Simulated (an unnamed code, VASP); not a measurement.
# NiO: VASP beside the unnamed code

Aim: how closely do two programs agree when they are given the same cell, functional and k mesh? The cell comes out of the VASP series on this material, whose earlier steps may have relaxed, scaled or displaced it; both programs get it as it stands.

Calculated with the unnamed code; plane waves, with VASP 6.6.1 beside it; band structure at PBE.

**1. The structure**

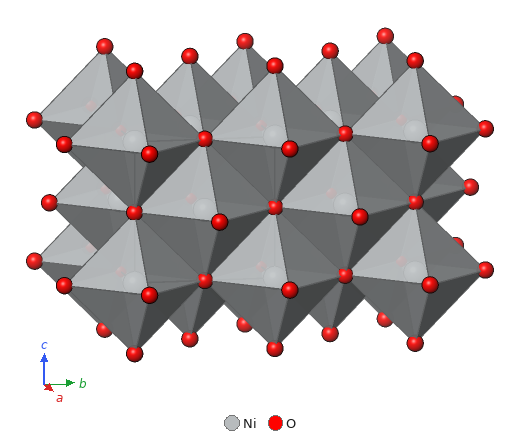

The cell as given, slightly off an axis (nickel light grey, oxygen red). 1×2×1 cells are drawn. This picture shows the conventional cell, with its axes. Some periodic images of atoms are drawn too.

**2. VASP: band structure, PBE**

Levels along a path test the potential and the projectors away from the mesh points.

Lines of VASP's logs that name or quote its potential files are left out.

The input, INCAR:

```
SYSTEM = NiO
PREC = Accurate
ENCUT = 520
EDIFF = 1E-06
NELM = 100
ISMEAR = 0
SIGMA = 0.02
LREAL = .FALSE.
ALGO = Normal
GGA = PE
NBANDS = 23
ISPIN = 2
MAGMOM = 2 1
LMAXMIX = 4
LORBIT = 11
LWAVE = .FALSE.
LCHARG = .FALSE.
KPAR = 4
ISIF = 2
```

The input, POSCAR:

```
NiO
1.0
    0.0000000000      2.0859020000      2.0859020000
    2.0859020000      0.0000000000      2.0859020000
    2.0859020000      2.0859020000      0.0000000000
Ni O
1 1
Direct
    0.0000000000      0.0000000000      0.0000000000
    0.5000000000      0.5000000000      0.5000000000
```

The input, KPOINTS:

```
Automatic mesh
0
Gamma
16 16 16
0 0 0
```

The input, KPOINTS_OPT:

```
Line mode
24
Line-mode
Reciprocal
  0.00000000   0.00000000   0.00000000 GAMMA
  0.50000000   0.00000000   0.50000000 X

  0.50000000   0.00000000   0.50000000 X
  0.50000000   0.25000000   0.75000000 W

  0.50000000   0.25000000   0.75000000 W
  0.37500000   0.37500000   0.75000000 K

  0.37500000   0.37500000   0.75000000 K
  0.00000000   0.00000000   0.00000000 GAMMA

  0.00000000   0.00000000   0.00000000 GAMMA
  0.50000000   0.50000000   0.50000000 L

  0.50000000   0.50000000   0.50000000 L
  0.62500000   0.25000000   0.62500000 U

  0.62500000   0.25000000   0.62500000 U
  0.50000000   0.25000000   0.75000000 W

  0.50000000   0.25000000   0.75000000 W
  0.50000000   0.50000000   0.50000000 L

  0.50000000   0.50000000   0.50000000 L
  0.37500000   0.37500000   0.75000000 K

  0.62500000   0.25000000   0.62500000 U
  0.50000000   0.00000000   0.50000000 X
```

Potentials, in the order of the species: Ni and O (PBE family, release 64).

The run is started by

```bash
$ mpirun -np 4 vasp_std
```

Numbers of over 12 decimals in the logs are rounded to 6 here.

Output:

```text
[banner, memory and clock lines left out]
running    4 mpi-ranks, on    1 nodes
 distrk:  each k-point on    1 cores,    4 groups
 distr:  one band on    1 cores,    1 groups

 POSCAR found type information on POSCAR NiO
 POSCAR found :  2 types and       2 ions
 LDA part: xc-table for (Slater+PW92), standard interpolation
 POSCAR, INCAR and KPOINTS ok, starting setup
 FFT: planning ... GRIDC
 FFT: planning ... GRID_SOFT
 FFT: planning ... GRID
 WAVECAR not read
 entering main loop
       N       E                     dE             d eps       ncg     rms          rms(c)
DAV:   1     0.874788301506E+02    0.87479E+02   -0.67610E+03 14494   0.862E+02
DAV:   2    -0.792973071770E+01   -0.95409E+02   -0.83637E+02 14565   0.218E+02
DAV:   3    -0.134324381600E+02   -0.55027E+01   -0.53197E+01 16029   0.487E+01
DAV:   4    -0.134778000692E+02   -0.45362E-01   -0.45323E-01 14935   0.443E+00
DAV:   5    -0.134783955090E+02   -0.59544E-03   -0.59541E-03 16820   0.464E-01    0.156E+01
DAV:   6    -0.126084518213E+02    0.86994E+00   -0.94132E+00 18640   0.496E+01    0.187E+01
DAV:   7    -0.114391126811E+02    0.11693E+01   -0.36402E+00 17308   0.388E+01    0.593E+00
DAV:   8    -0.113818909833E+02    0.57222E-01   -0.17551E-01 16963   0.511E+00    0.305E+00
DAV:   9    -0.113776511248E+02    0.42399E-02   -0.14425E-02 18217   0.116E+00    0.936E-01
DAV:  10    -0.113775320380E+02    0.11909E-03   -0.31890E-03 16954   0.751E-01    0.317E-01
DAV:  11    -0.113781742663E+02   -0.64223E-03   -0.33827E-04 17910   0.249E-01    0.296E-01
DAV:  12    -0.113783932467E+02   -0.21898E-03   -0.48309E-05 19294   0.117E-01    0.270E-01
DAV:  13    -0.113787695869E+02   -0.37634E-03   -0.87226E-04 16588   0.617E-01    0.494E-02
DAV:  14    -0.113787913585E+02   -0.21772E-04   -0.13046E-04 16117   0.949E-02    0.261E-02
DAV:  15    -0.113787951566E+02   -0.37981E-05   -0.12258E-05 18886   0.385E-02    0.621E-03
DAV:  16    -0.113787948553E+02    0.30123E-06   -0.64878E-07 11884   0.797E-03
   1 F= -.11378795E+02 E0= -.11378689E+02  d E =-.212110E-03  mag=     1.4129
 Start KPOINTS_OPT (optional k-point list driver)
k-point batch [1-145\240]
       N       E                     dE             ncg
DAV:   1     0.214510232295E+05   -0.62591E+05    14337
DAV:   2     0.754510835579E+04   -0.13906E+05    14208
DAV:   3     0.674473893997E+04   -0.80037E+03    16216
DAV:   4     0.673853782979E+04   -0.62011E+01    15113
DAV:   5     0.673847638276E+04   -0.61447E-01    17159
DAV:   6     0.673847473532E+04   -0.16474E-02    16141
DAV:   7     0.673847468240E+04   -0.52920E-04    16465
DAV:   8     0.673847468086E+04   -0.15445E-05    10410
DAV:   9     0.673847468062E+04   -0.23951E-06    10345
k-point batch [146-240\240]
       N       E                     dE             ncg
DAV:   1     0.400279865579E+05   -0.59019E+05     9534
DAV:   2     0.311093213128E+05   -0.89187E+04     9013
DAV:   3     0.306071800116E+05   -0.50214E+03    11050
DAV:   4     0.306032859711E+05   -0.38940E+01    10216
DAV:   5     0.306032475706E+05   -0.38400E-01    11687
DAV:   6     0.306032465191E+05   -0.10514E-02    10972
DAV:   7     0.306032464849E+05   -0.34271E-04    11176
DAV:   8     0.306032464839E+05   -0.10137E-05     7369
DAV:   9     0.306032464837E+05   -0.14960E-06     7730
```

From OUTCAR (step 2):

```text
ion  position               nearest neighbor table
   1  0.000  0.000  0.000-   2 2.09   2 2.09   2 2.09   2 2.09   2 2.09   2 2.09
   2  0.500  0.500  0.500-   1 2.09   1 2.09   1 2.09   1 2.09   1 2.09   1 2.09

  LATTYP: Found a face centered cubic cell.
 ALAT       =     4.1718040000

 Subroutine GETGRP returns: Found 48 space group operations
 (whereof 48 operations were pure point group operations)

The static configuration has the point symmetry O_h .

 Found    145 irreducible k-points:

   k-points           NKPTS =    145   k-points in BZ     NKDIM =    145   number of bands    NBANDS=     23

   dimension x,y,z NGX =    24 NGY =   24 NGZ =   24
   dimension x,y,z NGXF=    48 NGYF=   48 NGZF=   48

   ENCUT  =  520.0 eV  38.22 Ry    6.18 a.u.   5.48  5.48  5.48*2*pi/ulx,y,z

   NELECT =      16.0000    total number of electrons

 k-points in reciprocal lattice and weights: Automatic mesh
   0.00000000  0.00000000  0.00000000       0.000
   0.06250000  0.00000000  0.00000000       0.002
   0.12500000  0.00000000  0.00000000       0.002
   0.18750000  0.00000000  0.00000000       0.002
   0.25000000  0.00000000  0.00000000       0.002
   0.31250000  0.00000000  0.00000000       0.002
   0.37500000  0.00000000  0.00000000       0.002
   0.43750000  0.00000000  0.00000000       0.002
   0.50000000  0.00000000  0.00000000       0.001
[...]
-0.31250000  0.50000000  0.18750000       0.003
  -0.25000000  0.50000000  0.25000000       0.001

 average (electrostatic) potential at core
       1 -83.6860       2 -68.3286

 E-fermi :   7.9312

 spin component 1
 k-point     1 :       0.0000    0.0000    0.0000
  band No.  band energies     occupation
    ...
      5       5.1907      1.00000
      6       5.1907      1.00000
      7       5.4577      1.00000
      8       5.4577      1.00000
      9       5.4577      1.00000
     10       9.5015      0.00000
     11      25.8127      0.00000
     12      26.9219      0.00000
     13      26.9219      0.00000
     14      26.9219      0.00000
    ...

 k-point     2 :       0.0625    0.0000    0.0000
  band No.  band energies     occupation
    ...
      5       5.4370      1.00000
      6       5.4370      1.00000
      7       5.6174      1.00000
      8       5.6929      1.00000
      9       5.6929      1.00000
     10       9.7890      0.00000
     11      24.7017      0.00000
     12      26.7894      0.00000
     13      26.7894      0.00000
     14      27.5634      0.00000
    ...

 k-point     3 :       0.1250    0.0000    0.0000
  band No.  band energies     occupation
    ...
      5       5.5287      1.00000
      6       5.5287      1.00000
      7       5.7959      1.00000
      8       6.2694      1.00000
      9       6.2694      1.00000
     10      10.4929      0.00000
     11      23.0914      0.00000
     12      26.2677      0.00000
     13      26.2677      0.00000
     14      28.0013      0.00000
    ...

 k-point     4 :       0.1875    0.0000    0.0000
  band No.  band energies     occupation
    ...
      5       5.6497      1.00000
      6       5.6497      1.00000
      7       5.9532      1.00000
      8       6.8372      1.00000
      9       6.8372      1.00000
     10      11.3585      0.00000
     11      21.5334      0.00000
     12      25.3507      0.00000
     13      25.3507      0.00000
     14      28.2178      0.00000
    ...

 k-point     5 :       0.2500    0.0000    0.0000
  band No.  band energies     occupation
    ...
      5       5.7942      1.00000
      6       5.7942      1.00000
      7       6.1221      1.00000
      8       7.3552      1.00000
      9       7.3552      1.00000
     10      12.2040      0.00000
     11      20.1623      0.00000
     12      24.3187      0.00000
     13      24.3187      0.00000
     14      28.4101      0.00000
    ...

 k-point     6 :       0.3125    0.0000    0.0000
  band No.  band energies     occupation
    ...
      5       5.9422      1.00000
      6       5.9422      1.00000
      7       6.3067      1.00000
      8       7.7972      1.00000
      9       7.7972      1.00000
     10      12.8948      0.00000
     11      19.0806      0.00000
     12      23.3809      0.00000
     13      23.3809      0.00000
     14      28.6489      0.00000
    ...

  Total        0.3107858      0.3107858      0.3107858     -0.0000000      0.0000000      0.0000000
  in kB       27.4321590     27.4321590     27.4321590     -0.0000000      0.0000000      0.0000000
  external PRESSURE =      27.4321590 kB  Pullay stress =       0.0000000 kB

  energy-cutoff  :      520.00
  volume of cell :       18.15
      direct lattice vectors                 reciprocal lattice vectors
     0.000000000  2.085902000  2.085902000    -0.239704454  0.239704454  0.239704454
     2.085902000  0.000000000  2.085902000     0.239704454 -0.239704454  0.239704454
     2.085902000  2.085902000  0.000000000     0.239704454  0.239704454 -0.239704454

 POSITION                                       TOTAL-FORCE (eV/Angst)
 -----------------------------------------------------------------------------------
      0.00000      0.00000      0.00000         0.000000     -0.000000      0.000000
      2.08590      2.08590      2.08590        -0.000000      0.000000     -0.000000
 -----------------------------------------------------------------------------------
    total drift:                                0.000000     -0.000000     -0.000000

  FREE ENERGIE OF THE ION-ELECTRON SYSTEM (eV)
  ---------------------------------------------------
  free  energy   TOTEN  =       -11.3787948553 eV

  energy  without entropy=      -11.3785827452  energy(sigma->0) =      -11.37868880

 total charge
# of ion       s       p       d       tot
------------------------------------------
    1        0.330   0.401   8.287   9.018
    2        1.561   3.403   0.000   4.964
--------------------------------------------------
tot          1.891   3.804   8.287  13.982

 magnetization (x)
# of ion       s       p       d       tot
------------------------------------------
    1        0.011   0.014   1.157   1.181
    2        0.025   0.174   0.000   0.199
--------------------------------------------------
tot          0.036   0.188   1.157   1.380

[... 6 further parts left out ...]
```

The run ends at a pressure of 2.74 GPa.

**Correction: LASPH was left off**

The input of VASP's band run in step 2 doesn't set LASPH, which is off by default. Inside the PAW spheres, exchange and correlation then miss part of what the density's non-spherical shape contributes. That usually matters most for d and f shells, such as those of Ni, and VASP doesn't warn of it.

The rerun turns LASPH on. Its thresholds are tighter too, and the first input is also run with tightened thresholds, to tell their effect from the setting's. Changes to INCAR:

```diff
-EDIFF = 1E-06
+EDIFF = 1E-08
-NELM = 100
+NELM = 300
+LASPH = .TRUE.
```

Started by `mpirun -np 4 vasp_std`, it ends with:

```text
DAV:  15    -0.114692845128E+02   -0.29556E-06   -0.53321E-07 19310   0.145E-02    0.161E-03
DAV:  16    -0.114692844552E+02    0.57630E-07   -0.97490E-08 15429   0.261E-03    0.117E-03
DAV:  17    -0.114692844632E+02   -0.79974E-08   -0.36545E-09 12077   0.771E-04
   1 F= -.11469284E+02 E0= -.11469131E+02  d E =-.306952E-03  mag=     1.6959
```

The runs side by side:

| run | LASPH | pressure (GPa) | largest atomic moment (μB) |
| --- | --- | --- | --- |
| first run | off | 2.74 | 1.181 |
| tighter thresholds | off | 2.69 | 1.180 |
| rerun | on | 5.29 | 1.399 |

The first run was on 4 MPI ranks of AMD EPYC 7R43 (Zen 3), shared host. The new runs used another build of VASP 6.6.1, on 4 MPI ranks of AMD EPYC (Zen 5) in a virtual machine, shared host.

The pressure goes from 2.74 to 5.29 GPa and the largest atomic moment goes from 1.181 to 1.399 μB (+18.5 %). The rerun also ends with another magnetic moment than the first run. These values supersede the first ones. Other numbers and conclusions above still rest on the first settings, and may be off too.

(Continued in part 2 of 2.)

[Lines on the potential files, build, host, timing and source positions are cut from VASP's logs without a mark.]

[Logs are printed without paths, hosts, clocks, repeated set-up lines and the standing remarks that a program may print on its own settings, such as how far it seeks lower states.]

[Hosts, paths, dates, database ids (printed as entryN), source tags and the programs' standing remarks are cut or masked in the printed files.]
